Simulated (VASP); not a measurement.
**Potential calculation, with input and output: Co (part 2 of 2)**

Continued. System: Co (2 atoms in the cell). Method: Kohn-Sham DFT of a periodic cell, PBE, VASP PAW PBE potentials, recommended, spin-polarised (VASP 6.6.1); cutoff 230 eV, 20×20×10 k-mesh, methfessel-paxton of 0.1 eV, collinear spins. The structure was built on a prototype by a generator; it need not be a known phase.

Geometry of the input (Å; fractional positions):
```
2.4155  -0.0000  0.0000
-1.2078  2.0919  0.0000
0.0000  -0.0000  3.8981
Co 0.3333  0.6667  0.2500
Co 0.6667  0.3333  0.7500
```

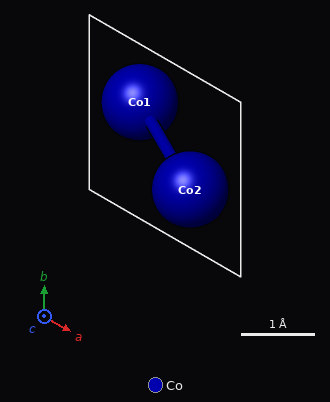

**Figure 1.** The structure (ball-and-stick view of the cell of the calculation, along the c axis; atoms are numbered from 1 in the order of the input).

### Parts of OUTCAR, continued
```
 val. band max:       11.5793184208   @ k =   0.1500   0.0500   0.4000
 cond. band min:      11.5835229559   @ k =   0.2500   0.1500   0.4000
 fundamental gap:      0.0042045351
 Fermi energy:        11.5826059694

 spin component 1

 k-point     1 :       0.0000    0.0000    0.0000
  band No.  band energies     occupation
      1       2.2019      1.00000
      2       6.0415      1.00000
      3       8.8813      1.00000
      4       8.9084      1.00000
      5       8.9084      1.00000
      6       9.2822      1.00000
      7       9.2822      1.00000
      8       9.6352      1.00000
      9       9.6352      1.00000
     10      10.8921      1.00000
     11      10.8921      1.00000
     12      11.5964      0.38439
     13      19.0256      0.00000
     14      34.5448      0.00000
     15      38.0037      0.00000

 k-point     2 :       0.0500   -0.0000    0.0000
  band No.  band energies     occupation
      1       2.2967      1.00000
      2       6.1014      1.00000
      3       8.7512      1.00000
      4       8.9632      1.00000
      5       9.0315      1.00000
      6       9.2733      1.00000
      7       9.3442      1.00000
      8       9.6172      1.00000
      9       9.6422      1.00000
     10      10.3937      1.00000
     11      10.9130      1.00000
     12      12.2166     -0.00000
     13      19.0391      0.00000
     14      34.0855      0.00000
     15      36.3828      0.00000

 k-point     3 :       0.1000   -0.0000    0.0000
  band No.  band energies     occupation
      1       2.5770      1.00000
      2       6.2622      1.00000
      3       8.5600      1.00000
      4       9.0768      1.00000
      5       9.1338      1.00000
      6       9.2440      1.00000
      7       9.3598      1.00000
      8       9.4628      1.00000
      9       9.5532      1.00000
     10       9.8785      1.00000
     11      10.9464      1.00000
     12      13.1693     -0.00000
     13      19.0573      0.00000
     14      32.3725      0.00000
     15      35.3111      0.00000

 k-point     4 :       0.1500   -0.0000    0.0000
  band No.  band energies     occupation
      1       3.0304      1.00000
      2       6.5024      1.00000
      3       8.3651      1.00000
      4       8.8276      1.00000
      5       9.0564      1.00000
      6       9.2969      1.00000
      7       9.3679      1.00000
      8       9.4257      1.00000
      9       9.6493      1.00000
     10       9.6601      1.00000
     11      10.9927      1.00000
     12      14.2204      0.00000
     13      19.1269      0.00000
     14      30.0457      0.00000
     15      33.7104      0.00000

 k-point     5 :       0.2000   -0.0000    0.0000
  band No.  band energies     occupation
      1       3.6327      1.00000
      2       6.7474      1.00000
      3       8.1907      1.00000
      4       8.2883      1.00000
      5       8.9606      1.00000
      6       9.2729      1.00000
      7       9.5132      1.00000
      8       9.5751      1.00000
      9       9.6056      1.00000
     10       9.8558      1.00000
     11      11.0414      1.00000
     12      15.3483      0.00000
     13      19.2412      0.00000
     14      27.6613      0.00000
     15      32.2627      0.00000

 [... the levels of 18 k-points are left out ...]

 k-point    24 :       0.2500    0.1000    0.0000
  band No.  band energies     occupation
      1       5.3082      1.00000
      2       7.0180      1.00000
      3       7.4060      1.00000
      4       7.9252      1.00000
      5       8.7781      1.00000
      6       8.9805      1.00000
      7       9.3405      1.00000
      8      10.0282      1.00000
      9      10.4485      1.00000
     10      10.9104      1.00000
     11      11.0814      1.00000
     12      18.1612      0.00000
     13      19.6786      0.00000
     14      23.4740      0.00000
     15      27.2971      0.00000

 [... further k-points ...]

 spin component 2

 k-point     1 :       0.0000    0.0000    0.0000
  band No.  band energies     occupation
      1       2.2156      1.00000
      2       6.9519      1.00000
      3      10.4392      1.00000
      4      10.4580      1.00000
      5      10.4580      1.00000
      6      10.8859      1.00000
      7      10.8859      1.00000
      8      11.3145      1.00050
      9      11.3145      1.00050
     10      11.5605      0.68246
     11      12.6903     -0.00000
     12      12.6903     -0.00000
     13      19.9960      0.00000
     14      34.2849      0.00000
     15      37.8578      0.00000

 k-point     2 :       0.0500   -0.0000    0.0000
  band No.  band energies     occupation
      1       2.3107      1.00000
      2       7.0181      1.00000
      3      10.2799      1.00000
      4      10.5160      1.00000
      5      10.6027      1.00000
      6      10.8687      1.00000
      7      10.9490      1.00000
      8      11.1312      1.00000
      9      11.3121      1.00044
     10      11.3418      1.00173
     11      12.7125     -0.00000
     12      13.1847     -0.00000
     13      20.0020      0.00000
     14      33.9243      0.00000
     15      36.5397      0.00000

 k-point     3 :       0.1000   -0.0000    0.0000
  band No.  band energies     occupation
      1       2.5925      1.00000
      2       7.2006      1.00000
      3      10.0555      1.00000
      4      10.4978      1.00000
      5      10.6451      1.00000
      6      10.7122      1.00000
      7      10.8298      1.00000
      8      11.0789      1.00000
      9      11.2110      1.00000
     10      11.2611      1.00003
     11      12.7520     -0.00000
     12      14.0622      0.00000
     13      19.9993      0.00000
     14      32.4874      0.00000
     15      35.3627      0.00000

 k-point     4 :       0.1500   -0.0000    0.0000
  band No.  band energies     occupation
      1       3.0505      1.00000
      2       7.4764      1.00000
      3       9.8135      1.00000
      4       9.8882      1.00000
      5      10.6059      1.00000
      6      10.8854      1.00000
      7      10.9741      1.00000
      8      11.0668      1.00000
      9      11.1451      1.00000
     10      11.2843      1.00010
     11      12.8055     -0.00000
     12      15.0621      0.00000
     13      20.0299      0.00000
     14      30.3219      0.00000
     15      34.0221      0.00000

 k-point     5 :       0.2000   -0.0000    0.0000
  band No.  band energies     occupation
      1       3.6651      1.00000
      2       7.7765      1.00000
      3       9.3521      1.00000
      4       9.5746      1.00000
      5      10.4754      1.00000
      6      10.8959      1.00000
      7      11.0060      1.00000
      8      11.1935      1.00000
      9      11.2247      1.00000
     10      11.5192      0.93469
     11      12.8608     -0.00000
     12      16.1426      0.00000
     13      20.0873      0.00000
     14      28.0368      0.00000
     15      32.5589      0.00000

 [... the levels of 18 k-points are left out ...]

 k-point    24 :       0.2500    0.1000    0.0000
  band No.  band energies     occupation
      1       5.4505      1.00000
      2       8.1919      1.00000
      3       8.5098      1.00000
      4       9.1203      1.00000
      5      10.3062      1.00000
      6      10.4433      1.00000
      7      10.8460      1.00000
      8      11.6882     -0.03000
      9      12.1481     -0.00000
     10      12.5665     -0.00000
     11      12.9033     -0.00000
     12      18.8506      0.00000
     13      20.3390      0.00000
     14      24.0016      0.00000
     15      27.6331      0.00000

 [... further k-points ...]

------------------------ aborting loop because EDIFF is reached ----------------------------------------

  FORCE on cell =-STRESS in cart. coord.  units (eV):
  Direction    XX          YY          ZZ          XY          YZ          ZX
  --------------------------------------------------------------------------------------
  -------------------------------------------------------------------------------------
  Total       -1.4328728     -1.4328728     -1.4380460      0.0000000     -0.0000000      0.0000000
  in kB     -116.5502807   -116.5502804   -116.9710693      0.0000000     -0.0000000      0.0000000
  external PRESSURE =    -116.6905435 kB  Pullay stress =       0.0000000 kB

 VOLUME and BASIS-vectors are now :
 -----------------------------------------------------------------------------
  energy-cutoff  :      230.00
  volume of cell :       19.70
      direct lattice vectors                 reciprocal lattice vectors
     2.415516455  0.000000000  0.000000000     0.413990142  0.239017320  0.000000000
    -1.207758227  2.091898610  0.000000000     0.000000000  0.478034641  0.000000000
     0.000000000  0.000000000  3.898111477     0.000000000  0.000000000  0.256534480

 POSITION                                       TOTAL-FORCE (eV/Angst)
 -----------------------------------------------------------------------------------
     -0.00000      1.39460      0.97453         0.000000     -0.000000      0.000000
      1.20776      0.69730      2.92358        -0.000000      0.000000      0.000000
 -----------------------------------------------------------------------------------
    total drift:                                0.000000     -0.000000     -0.000000

  FREE ENERGIE OF THE ION-ELECTRON SYSTEM (eV)
  ---------------------------------------------------
  free  energy   TOTEN  =       -13.7378181732 eV

  energy  without entropy=      -13.7374312619  energy(sigma->0) =      -13.73768920

 total charge

# of ion       s       p       d       tot
------------------------------------------
    1        0.527   0.607   7.407   8.541
    2        0.527   0.607   7.407   8.541
--------------------------------------------------
tot          1.055   1.215  14.814  17.083

 magnetization (x)

# of ion       s       p       d       tot
------------------------------------------
    1       -0.015  -0.055   1.617   1.547
    2       -0.015  -0.055   1.617   1.547
--------------------------------------------------
tot         -0.031  -0.109   3.234   3.094
```

### CONTCAR
```
Co
   1.00000000000000
     2.4155164547000001    0.0000000000000000    0.0000000000000000
    -1.2077582274000001    2.0918986098999999    0.0000000000000000
     0.0000000000000000    0.0000000000000000    3.8981114774000001
  Co
     2
Direct
     0.3333333300000021    0.6666666699999979    0.2500000000000000
     0.6666666699999979    0.3333333300000021    0.7500000000000000

  0.00000000E+00  0.00000000E+00  0.00000000E+00
  0.00000000E+00  0.00000000E+00  0.00000000E+00
```

### Key numbers

```json
{"quantity": "outcome", "value": "converged"}
{"quantity": "space group (tolerance 0.01 Å)", "value": "P6₃/mmc (194)"}
{"quantity": "electrons treated", "value": "18"}
{"quantity": "free energy", "value": "−13.7378 eV"}
{"quantity": "Fermi energy of the self-consistent step", "value": "11.583 eV"}
{"quantity": "gap on the k-point mesh", "value": "none (metallic)"}
{"quantity": "net moment of the cell", "value": "3.08 μB"}
{"quantity": "pressure", "value": "−11.67 GPa"}
{"quantity": "largest force (length of the vector)", "value": "under 0.001 eV/Å"}
{"quantity": "hardware", "value": "1 thread of Intel Xeon @ 2.90GHz (Ice Lake), 64 GiB of memory available, shared host"}
{"quantity": "wall time", "value": "31 s"}
{"quantity": "peak memory", "value": "0.14 GiB"}
```

### Remarks

The cell is under a tension of 11.7 GPa at this level, so it is not at its volume of zero pressure.

Checking the settings:

There is a fault in the input of the VASP run above. ENCUT = 230 eV lies below the default cutoff (ENMAX) of the Co potential. An incomplete basis shows most in the stress, where it acts as a false pressure (Pulay stress), and so also in a relaxed cell. The usual choice for stresses is about 1.3 times the largest ENMAX.

So the calculation was run again with this line in the INCAR, all else as before:

```
ENCUT = 360
```

|  | first run | second run |
| --- | --- | --- |
| pressure (GPa) | -11.67 | 24.52 |
| size of the cell's net moment (μB) | 3.08 | 3.08 |

With the change the pressure rises by 36.19 GPa. As far as this setting goes, the second run's values are the better ones. The other settings and the input cell are as before, and weren't tested. The first pressure is no guide to how far the cell lies from equilibrium.

Both runs used VASP 6.6.1, the later one in a build with local bug fixes that don't change this comparison. The second took 31 s on one core of an Intel Xeon 6975P-C, on a shared host.

Command line:

```sh
cat potpaw_PBE.64/Co/POTCAR > POTCAR
mpirun -np 1 vasp_std > vasp.out
```
